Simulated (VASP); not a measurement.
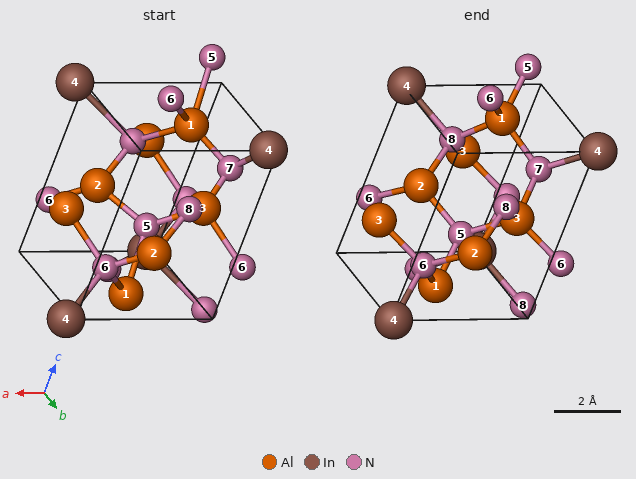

The structure of a crystal of Al$_{3}$InN$_{4}$ (a generated structure, set up in P1) before (left) and after (right) a relaxation, at one scale.

A ball-and-stick model of the cell of the calculation, reduced to other axes, seen from a free direction. Lengths and directions refer to the drawn axes.

The run lets cell and atoms move.

Theory: VASP, Kohn-Sham DFT of a periodic cell, PBE, VASP PAW PBE potentials, recommended.

Input
```
PREC = Normal
ENCUT = 520
EDIFF = 1E-5
ISMEAR = 0
SIGMA = 0.05
LREAL = Auto
LASPH = T
NELM = 80
ALGO = Fast
ISIF = 3
LWAVE = F
LCHARG = F
GGA = PE
IBRION = 2
NSW = 110
EDIFFG = -0.03
ISYM = 0
KPAR = 2
```

Command:
```bash
cat potpaw_PBE.64/Al/POTCAR potpaw_PBE.64/In_d/POTCAR potpaw_PBE.64/N/POTCAR > POTCAR
mpirun -np 2 vasp_std > vasp.out
```

### Describe what moved and what it gained.

Over 15 geometry steps the energy falls by 774 meV per atom. The largest force component goes from 8.1 to 0.019 eV/Å. The pressure goes from 12.46 to 0.09 GPa. In4 moves most relative to the cell: 0.46 Å roughly along −a. By element the largest moves are In 0.46 Å, Al 0.35 Å, N 0.29 Å. The drawn cell changes as follows: a 4.547 → 4.568 Å (+0.5 %), b 4.682 → 4.567 Å (−2.5 %), c 5.576 → 5.556 Å (−0.4 %), α 113.5° → 114.3°, β 112.9° → 114.2°, γ 90.7° → 90.0°; the volume changes by −3.9 %. Some distances before and after: Al1–N5 2.296 → 1.903 Å, In4–N8 2.538 → 2.153 Å, Al2–N7 2.308 → 1.927 Å, In4–N7 1.781 → 2.152 Å. Among the angles between lasting bonds that change: N5–In4–N7 138.9° → 108.9°, Al1–N5–In4 88.7° → 105.3°, N6–Al2–N8 123.2° → 107.0°. The space group (tolerance 0.01 Å) goes from P1 (No. 1) to I-42m (No. 121).

Cost: the PBE cell relaxation behind this (8 atoms in its input) took 18 min on 2 MPI ranks of Intel Xeon Platinum 8375C (Ice Lake). The host was shared, so the time is rough.

A second look at the settings:

The output of the VASP run above holds a warning:

```
You have a (more or less) 'small supercell' and for smaller cells
it is recommended to use the reciprocal-space projection scheme!
The real-space optimization is not efficient for small cells and it
is also less accurate ...
Therefore, set LREAL=.FALSE. in the INCAR file.
```

LREAL = Auto evaluates the projectors on a real-space grid. That approximation is meant to save time in large cells, and LREAL = .FALSE. avoids its error.

The run was repeated with this line in the INCAR, and nothing else changed:

```
LREAL = .FALSE.
```

The warning no longer appears.

|  | first run | second run |
| --- | --- | --- |
| relaxed length of the first cell vector (Å) | 5.556 | 5.557 |

Here the values hardly move, which could only be known by checking. The table's cell vectors are those of the input file, which needn't be the axes named or drawn above.

Both runs used VASP 6.6.1, the later one in a build with local bug fixes. The second took 32 min on one core of an Intel Xeon Platinum 8375C, on a shared host.
